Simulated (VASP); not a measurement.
**Born-charge calculation, with input and output: GaAs (part 2 of 2)**

The same run, continued: GaAs (2 atoms in the cell); Kohn-Sham DFT of a periodic cell, PBE, VASP PAW PBE potentials, recommended, no spin polarisation (VASP 6.6.1); cutoff 200 eV, 10×10×10 k-mesh, Gaussian smearing of 0.02 eV. The structure derives from an entry of the Crystallography Open Database.

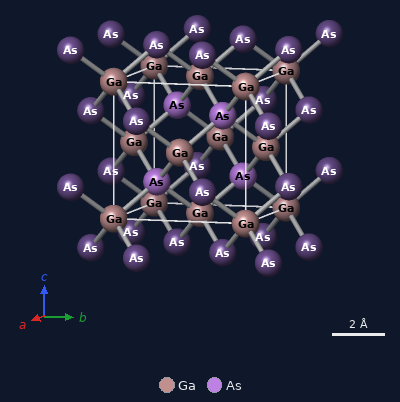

Fig. 1: The structure (ball-and-stick view of the cell 4 times as large as that of the calculation, set on its symmetry axes, seen slightly off an axis; neighbours outside the cell are drawn fainter). An atom can appear more than once, as a periodic image.

## Parts of OUTCAR, continued
```
 [... the levels of 18 k-points are left out ...]

 k-point    24 :       0.4000    0.3000    0.0000
  band No.  band energies     occupation
      1     -10.0253      2.00000
      2      -9.8206      2.00000
      3      -9.8172      2.00000
      4      -9.7979      2.00000
      5      -9.7077      2.00000
      6      -6.1186      2.00000
      7      -0.3557      2.00000
      8       2.5651      2.00000
      9       2.9969      2.00000
     10       7.4792      0.00000
     11       8.7323      0.00000
     12      14.1311      0.00000
     13      14.6604      0.00000

 [... further k-points ...]

  FORCE on cell =-STRESS in cart. coord.  units (eV):
  Direction    XX          YY          ZZ          XY          YZ          ZX
  --------------------------------------------------------------------------------------
  -------------------------------------------------------------------------------------
  Total       -2.2713962     -2.2713962     -2.2713962     -0.0000000      0.0000000     -0.0000000
  in kB      -97.1676235    -97.1676235    -97.1676235     -0.0000000      0.0000000     -0.0000000
  external PRESSURE =     -97.1676235 kB  Pullay stress =       0.0000000 kB

 VOLUME and BASIS-vectors are now :
 -----------------------------------------------------------------------------
  energy-cutoff  :      200.00
  volume of cell :       37.45
      direct lattice vectors                 reciprocal lattice vectors
     0.000000000  2.655526457  2.655526457    -0.188286582  0.188286582  0.188286582
     2.655526457  0.000000000  2.655526457     0.188286582 -0.188286582  0.188286582
     2.655526457  2.655526457  0.000000000     0.188286582  0.188286582 -0.188286582

 POSITION                                       TOTAL-FORCE (eV/Angst)
 -----------------------------------------------------------------------------------
      0.00000      0.00000      0.00000        -0.000000     -0.000000     -0.000000
      1.32776      1.32776      1.32776         0.000000      0.000000      0.000000
 -----------------------------------------------------------------------------------
    total drift:                                0.000003      0.000003     -0.000001

  FREE ENERGIE OF THE ION-ELECTRON SYSTEM (eV)
  ---------------------------------------------------
  free  energy   TOTEN  =        -7.2010592263 eV

  energy  without entropy=       -7.2010592263  energy(sigma->0) =       -7.20105923

 HEAD OF MICROSCOPIC STATIC DIELECTRIC TENSOR (INDEPENDENT PARTICLE, excluding Hartree and local field effects)
 ------------------------------------------------------
          11.917358     0.000000     0.000000
           0.000000    11.917358    -0.000000
          -0.000000    -0.000000    11.917358
 ------------------------------------------------------

 Free energy of the ion-electron system (eV)
  ---------------------------------------------------
  ---------------------------------------------------
  free energy    TOTEN  =        -1.16202021 eV

  energy without entropy =       -1.16202021

------------------------ aborting loop because EDIFF is reached ----------------------------------------

--------------------------------------- Ionic step        2  -------------------------------------------

------------------------ aborting loop because EDIFF is reached ----------------------------------------

--------------------------------------- Ionic step        3  -------------------------------------------

------------------------ aborting loop because EDIFF is reached ----------------------------------------

 PIEZOELECTRIC TENSOR FIELD DIRECTION 3  (e Angst)
 -----------------------------------------------------------------------------
    -0.00128 -1.63433  0.00000           (  0.00000 -0.02517  0.00000)
    -1.63433 -0.00128  0.00000           ( -0.02517  0.00000  0.00000)
     0.00000  0.00000  0.00035           (  0.00000  0.00000  0.00000)

 PIEZOELECTRIC TENSOR FIELD DIRECTION 3  (C/m^2)
 -----------------------------------------------------------------------------
    -0.00055 -0.69915  0.00000
    -0.69915 -0.00055  0.00000
     0.00000  0.00000  0.00015

--------------------------------------- Ionic step        4  -------------------------------------------

------------------------ aborting loop because EDIFF is reached ----------------------------------------

[... ionic steps 5 to 6 ...]

--------------------------------------- Ionic step        7  -------------------------------------------

 Free energy of the ion-electron system (eV)
  ---------------------------------------------------
  ---------------------------------------------------
  free energy    TOTEN  =        -0.04358549 eV

  energy without entropy =       -0.04358549

------------------------ aborting loop because EDIFF is reached ----------------------------------------

 INTERNAL STRAIN TENSOR  FOR ION    2  DIRECTION 1   (eV/Angst):
 -----------------------------------------------------------------------------
     0.00887  0.00000  0.00000
     0.00000 -0.00195-16.69431
     0.00000-16.69431 -0.00195

 MACROSCOPIC STATIC DIELECTRIC TENSOR (including local field effects in DFT)
 ------------------------------------------------------
          11.458230     0.000000     0.000000
           0.000000    11.458230    -0.000000
          -0.000000     0.000000    11.458230
 ------------------------------------------------------

 PIEZOELECTRIC TENSOR (including local field effects)  for field in x, y, z        (e  Angst)
          XX          YY          ZZ          XY          YZ          ZX
  --------------------------------------------------------------------------------
  x     0.00000    -0.00000     0.00000     0.00000    -1.64098     0.00000
  y     0.00000     0.00000    -0.00000     0.00000     0.00000    -1.64098
  z    -0.00000     0.00000     0.00000    -1.64098     0.00000     0.00000

 PIEZOELECTRIC TENSOR (including local field effects)  for field in x, y, z        (C/m^2)
          XX          YY          ZZ          XY          YZ          ZX
  --------------------------------------------------------------------------------
  x     0.00000    -0.00000     0.00000     0.00000    -0.70199     0.00000
  y     0.00000     0.00000    -0.00000     0.00000     0.00000    -0.70199
  z    -0.00000     0.00000     0.00000    -0.70199     0.00000     0.00000

 BORN EFFECTIVE CHARGES (including local field effects) (in |e|, cummulative output)
 ---------------------------------------------------------------------------------
 ion    1
    1     1.87863     0.00000     0.00000
    2    -0.00000     1.87863    -0.00000
    3    -0.00000    -0.00000     1.87863
 ion    2
    1    -1.87863    -0.00000    -0.00000
    2     0.00000    -1.87863     0.00000
    3     0.00000     0.00000    -1.87863

 INTERNAL STRAIN TENSOR FOR ION    2 for displacements in x,y,z  (eV/Angst):
          X           Y           Z          XY          YZ          ZX
  --------------------------------------------------------------------------------
  x     0.00000     0.00000     0.00000     0.00000   -16.69431     0.00000
  y     0.00000     0.00000     0.00000     0.00000     0.00000   -16.69431
  z     0.00000     0.00000     0.00000   -16.69431     0.00000     0.00000

 SECOND DERIVATIVES (NOT SYMMETRIZED)
 ------------------------------------
               1X          1Y          1Z          2X          2Y          2Z
  1X   -14.789653    0.000000    0.000000   14.789653    0.000000    0.000000
  1Y     0.000000  -14.789653    0.000000    0.000000   14.789653    0.000000
  1Z     0.000000    0.000000  -14.789653    0.000000    0.000000   14.789653
  2X    14.714417    0.000000    0.000000  -14.714417    0.000000    0.000000
  2Y     0.000000   14.714417    0.000000    0.000000  -14.714417    0.000000
  2Z     0.000000    0.000000   14.714417    0.000000    0.000000  -14.714417

 Eigenvectors and eigenvalues of the dynamical matrix
 ----------------------------------------------------

   1 f  =    9.992081 THz    62.782097 2PiTHz  333.299950 cm-1    41.323908 meV
             X         Y         Z           dx          dy          dz
      0.000000  0.000000  0.000000     0.000000    0.720586    0.000000
      1.327763  1.327763  1.327763     0.000000   -0.693365    0.000000

   2 f  =    9.992081 THz    62.782097 2PiTHz  333.299950 cm-1    41.323908 meV
             X         Y         Z           dx          dy          dz
      0.000000  0.000000  0.000000     0.720586    0.000000    0.000000
      1.327763  1.327763  1.327763    -0.693365    0.000000    0.000000

   3 f  =    9.992081 THz    62.782097 2PiTHz  333.299950 cm-1    41.323908 meV
             X         Y         Z           dx          dy          dz
      0.000000  0.000000  0.000000     0.000000    0.000000    0.720586
      1.327763  1.327763  1.327763     0.000000    0.000000   -0.693365

   4 f/i=    0.012731 THz     0.079989 2PiTHz    0.424648 cm-1     0.052650 meV
             X         Y         Z           dx          dy          dz
      0.000000  0.000000  0.000000    -0.693365    0.000000    0.000000
      1.327763  1.327763  1.327763    -0.720586    0.000000    0.000000

   5 f/i=    0.012731 THz     0.079989 2PiTHz    0.424648 cm-1     0.052650 meV
             X         Y         Z           dx          dy          dz
      0.000000  0.000000  0.000000     0.000000   -0.693365    0.000000
      1.327763  1.327763  1.327763     0.000000   -0.720586    0.000000

   6 f/i=    0.012731 THz     0.079989 2PiTHz    0.424648 cm-1     0.052650 meV
             X         Y         Z           dx          dy          dz
      0.000000  0.000000  0.000000     0.000000    0.000000   -0.693365
      1.327763  1.327763  1.327763     0.000000    0.000000   -0.720586

--------------------------------------------------------------------------------------------------------

 MACROSCOPIC STATIC DIELECTRIC TENSOR IONIC CONTRIBUTION
 ------------------------------------------------------
           1.155884    -0.000000    -0.000000
          -0.000000     1.155884    -0.000000
          -0.000000    -0.000000     1.155884
 ------------------------------------------------------

 ELASTIC MODULI CONTR FROM IONIC RELAXATION (kBar)
 Direction    XX          YY          ZZ          XY          YZ          ZX
 --------------------------------------------------------------------------------
 XX           0.0000      0.0000      0.0000      0.0000      0.0000      0.0000
 YY           0.0000      0.0000      0.0000      0.0000      0.0000      0.0000
 ZZ           0.0000      0.0000      0.0000      0.0000      0.0000      0.0000
 XY           0.0000      0.0000      0.0000   -804.9285      0.0000      0.0000
 YZ           0.0000      0.0000      0.0000      0.0000   -804.9285      0.0000
 ZX           0.0000      0.0000      0.0000      0.0000      0.0000   -804.9285
 --------------------------------------------------------------------------------

 PIEZOELECTRIC TENSOR IONIC CONTR  for field in x, y, z        (C/m^2)
          XX          YY          ZZ          XY          YZ          ZX
  --------------------------------------------------------------------------------
  x     0.00000     0.00000     0.00000     0.00000     0.90763     0.00000
  y     0.00000     0.00000     0.00000    -0.00000    -0.00000     0.90763
  z     0.00000     0.00000     0.00000     0.90763    -0.00000    -0.00000
```

## CONTCAR
```
GaAs
   1.00000000000000
     0.0000000000000000    2.6555264573000001    2.6555264573000001
     2.6555264573000001    0.0000000000000000    2.6555264573000001
     2.6555264573000001    2.6555264573000001    0.0000000000000000
  Ga              As
     1     1
Direct
     0.0000000000000000    0.0000000000000000    0.0000000000000000
     0.2500000000000000    0.2500000000000000    0.2500000000000000

  0.00000000E+00  0.00000000E+00  0.00000000E+00
  0.00000000E+00  0.00000000E+00  0.00000000E+00
```

This output came from the following input.

## INCAR
```
SYSTEM = GaAs
  PREC = Accurate
  ENCUT = 200
  EDIFF = 1E-8
  ISMEAR = 0
  SIGMA = 0.02
  LREAL = .FALSE.
  LASPH = .TRUE.
  NELM = 80
  ALGO = Normal
  ISIF = 2
  LWAVE = .FALSE.
  LCHARG = .FALSE.
  GGA = PE
  LEPSILON = .TRUE.
  IBRION = 8
  NSW = 1
```

## KPOINTS
```
Automatic mesh
0
G
  10 10 10
  0 0 0
```

## POSCAR
```
GaAs                                    
1.0
    0.0000000000      2.6555264573      2.6555264573
    2.6555264573      0.0000000000      2.6555264573
    2.6555264573      2.6555264573     -0.0000000000
  Ga              As            
     1     1
Direct
     0.0000000000000000    0.0000000000000000    0.0000000000000000
     0.2500000000000000    0.2500000000000000    0.2500000000000000
```

Launch command:
```bash
cat potpaw_PBE.64/Ga_d/POTCAR potpaw_PBE.64/As/POTCAR > POTCAR
mpirun -np 1 vasp_std > vasp.out
```

## Key numbers

| quantity | value |
| --- | --- |
| outcome | converged |
| space group (tolerance 0.01 Å) | F-43m (216) |
| electrons treated | 18 |
| gap on the k-point mesh | 1.05 eV |
| ε∞ (xx, yy, zz) | 11.46, 11.46, 11.46 |
| hardware | 1 thread of Intel Xeon (Sapphire Rapids), 192 GiB of memory available, shared host |
| wall time | 2.8 min |
| peak memory | 0.17 GiB |

Follow-up:

There is a fault in the input of the VASP run above. ENCUT = 200 eV lies below the default cutoff (ENMAX) of the Ga_d potential. An incomplete basis shows most in the stress, where it acts as a false pressure (Pulay stress), and so also in a relaxed cell. The usual choice for stresses is about 1.3 times the largest ENMAX.

The run was repeated with this line in the INCAR, all else as before:

```
ENCUT = 380
```

|  | first run | second run |
| --- | --- | --- |
| gap on the k mesh (eV) | 1.05 | 1.04 |
| electronic dielectric constant, mean of the diagonal | 11.46 | 11.42 |
| largest Born charge in size, mean of the diagonal (e) | 1.88 | 1.80 |
| lowest mode of the calculated cell (cm⁻¹) | 0 | 0 |
| highest mode of the calculated cell (cm⁻¹) | 333 | 334 |

With the change the largest Born charge falls by 0.08 e. As far as this setting goes, the second run's values are the better ones. The other settings and the input cell are as before, and weren't tested.

Both runs used VASP 6.6.1, the later one in a build with local bug fixes that don't change this comparison. The second took 175 s on one core of an Intel Xeon 6975P-C, on a shared host.
